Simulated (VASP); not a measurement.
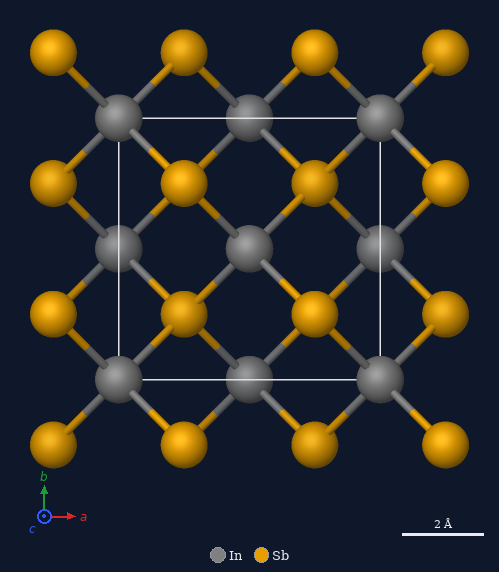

This is the input geometry for a relaxation of a crystal of InSb (set up in F-43m). Style: ball-and-stick. Shown: the conventional cell (4 times the calculation's cell), along the c axis. Lengths and directions refer to the drawn axes.

The run lets cell and atoms move.

Theory: Kohn-Sham DFT of a periodic cell, PBE, VASP PAW PBE potentials, recommended in VASP 6.6.1.

Input
```
PREC     = Accurate       # precision mode
ENCUT    = 200            # plane-wave cutoff, eV
EDIFF    = 1E-7           # SCF threshold, eV
ISMEAR   = 0              # smearing method
SIGMA    = 0.02           # smearing width, eV
LREAL    = False          # projectors in reciprocal space
LASPH    = True           # aspherical terms in the spheres
NELM     = 60             # most SCF steps
ALGO     = Fast           # electronic algorithm
ISIF     = 3              # what is computed and relaxed
LWAVE    = False          # write WAVECAR
LCHARG   = False          # write CHGCAR
GGA      = PE             # functional
IBRION   = 2              # ionic algorithm
NSW      = 80             # ionic steps
EDIFFG   = -0.002         # ionic threshold
```

Run as
```bash
cat potpaw_PBE.64/In_d/POTCAR potpaw_PBE.64/Sb/POTCAR > POTCAR
mpirun -np 1 vasp_std > vasp.out
```

The structure:
```xyz
2
Lattice="0.0000 3.2391 3.2391 3.2391 0.0000 3.2391 3.2391 3.2391 0.0000" Properties=species:S:1:pos:R:3 pbc="T T T"
In    0.0000    0.0000    0.0000
Sb    1.6196    1.6196    1.6196
```

**What does the optimiser find from here?**

Over 3 geometry steps the energy falls by 25.4 meV per atom. All forces vanish by symmetry, so only the cell relaxes. The pressure goes from −5.07 to 0.00 GPa. The atoms keep their places relative to the cell (all moves are under 0.005 Å). The volume changes by −4.7 %, with a = b = c 6.478 → 6.375 Å (−1.6 %). Some distances before and after: In–Sb 2.805 → 2.760 Å. The space group stays F-43m (No. 216). At step 1 the optimiser overshot: the energy rose above the start, and later steps came back. It ran on 1 thread of AMD EPYC 7R13 Processor (Zen 3), on a shared host.

History of the run:

| step | E − E(0), meV/atom | pressure, GPa | volume, Å³/atom |
| --- | --- | --- | --- |
| 0 | 0.00 | -5.07 | 33.984 |
| 1 | 103.42 | 12.60 | 28.967 |
| 2 | -25.36 | -0.17 | 32.438 |
| 3 | -25.39 | 0.00 | 32.384 |

The end point in the same view:

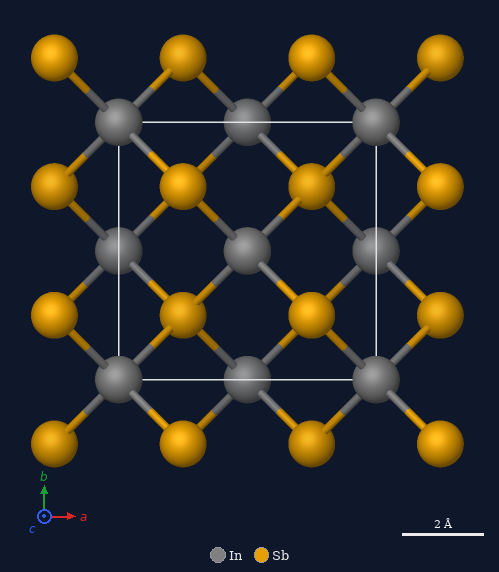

The PBE cell relaxation behind this (2 atoms in its input) needed 57 s (wall time) on one MPI rank of AMD EPYC 7R13 (Zen 3). The machine was shared with other jobs.

Refining the calculation:

There is a fault in the input of the VASP run above. ENCUT = 200 eV lies below the default cutoff (ENMAX) of the In_d potential. An incomplete basis shows most in the stress, where it acts as a false pressure (Pulay stress), and so also in a relaxed cell. The usual choice for stresses is about 1.3 times the largest ENMAX.

So the calculation was run again with this line in the INCAR, and nothing else changed:

```
ENCUT = 320
```

|  | first run | second run |
| --- | --- | --- |
| relaxed volume per atom (Å³) | 32.38 | 36.31 |
| relaxed length of the first cell vector (Å) | 4.508 | 4.683 |

With the change the relaxed volume per atom grows by 3.93 Å³ (12 %). As far as this setting goes, the second run's values are the better ones. The other settings and the input cell are as before, and weren't tested. The table's cell vectors are those of the input file, which needn't be the axes named or drawn above.

Both runs used VASP 6.6.1, the later one in a build with local bug fixes that don't change this comparison. The second took 40 s on one core of an Intel Xeon 6975P-C, on a shared host.
